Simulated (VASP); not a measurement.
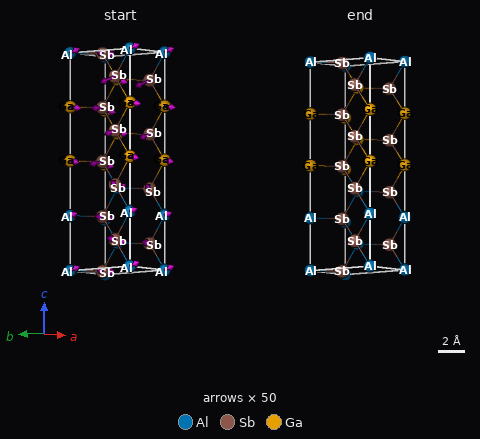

The structure of an interface cell of composition AlGaSb₂ before (left) and after (right) a relaxation, at one scale. The purple arrows give the displacements (the part carried along by the change of the cell is left out), 50 times their true length.

The picture is a ball-and-stick view of the cell of the calculation, seen from a free direction.

The run lets the atoms and part of the cell move.

Computed with Kohn-Sham DFT of a periodic cell, LDA, VASP PAW LDA potentials, recommended (VASP 6.6.1).

The input:
```
  ALGO = Normal
  EDIFF = 1E-7
  EDIFFG = -0.02
  ENCUT = 220
  IBRION = 2
  ISIF = 3
  ISMEAR = 0
  KPAR = 2
  LASPH = True
  LATTICE_CONSTRAINTS = .FALSE. .FALSE. .TRUE.
  LCHARG = False
  LREAL = False
  LWAVE = False
  NELM = 100
  NSW = 60
  PREC = Accurate
  SIGMA = 0.05
```

Run as
```bash
cat potpaw_LDA.64/Al/POTCAR potpaw_LDA.64/Sb/POTCAR potpaw_LDA.64/Ga_d/POTCAR > POTCAR
mpirun -np 8 vasp_std > vasp.out
```

**What changed between the two?**

After 8 geometry steps the energy has fallen by 0.420 eV per cell of the calculation. Largest force component: 0.12 eV/Å at the start, 0.018 eV/Å at the end. The pressure goes from −6.76 to −3.40 GPa. A Sb atom moves most relative to the cell: 0.033 Å roughly along +b. By element the largest moves are Sb 0.033 Å, Ga 0.025 Å, Al 0.022 Å. The volume changes by −4.3 %, with a unchanged at 4.357 Å, b unchanged at 6.161 Å, c 17.427 → 16.672 Å (−4.3 %). Some distances before and after: Ga–Sb 2.683 → 2.613 Å, Al–Sb 2.683 → 2.623 Å, Ga–Sb 2.653 → 2.602 Å, Al–Sb 2.653 → 2.622 Å. Among the angles between lasting bonds that change: Al–Sb–Ga 109.0° → 104.8°, Ga–Sb–Ga 109.0° → 105.0°, Sb–Ga–Sb 109.5° → 105.6°.

Run time: the LDA cell relaxation behind this (16 atoms in its input) took 27 s of wall time on 8 MPI ranks of Intel Xeon Platinum 8559C (Emerald Rapids). The host was shared with other jobs, which can slow a run.

A second look at the settings:

A setting needs another look in the VASP run above. ENCUT = 220 eV lies below the default cutoff (ENMAX) of the Ga_d potential. An incomplete basis shows most in the stress, where it acts as a false pressure (Pulay stress), and so also in a relaxed cell. The usual choice for stresses is about 1.3 times the largest ENMAX.

The run was repeated with this line in the INCAR, and nothing else changed:

```
ENCUT = 380
```

|  | first run | second run |
| --- | --- | --- |
| relaxed volume per atom (Å³) | 27.97 | 28.78 |
| relaxed length of the third cell vector (Å) | 16.672 | 17.157 |
| gap on the k mesh (eV) | 0.33 | 0.46 |

With the change the relaxed volume per atom grows by 0.81 Å³ (2.9 %) and the gap rises by 0.13 eV. As far as this setting goes, the second run's values are the better ones. The other settings and the input cell are as before, and weren't tested. Both runs hold part of the cell fixed (LATTICE_CONSTRAINTS).

Both runs used VASP 6.6.1, the later one in a build with local bug fixes that don't change this comparison. The second took 240 s on one core of an Intel Xeon 6975P-C, on a shared host.
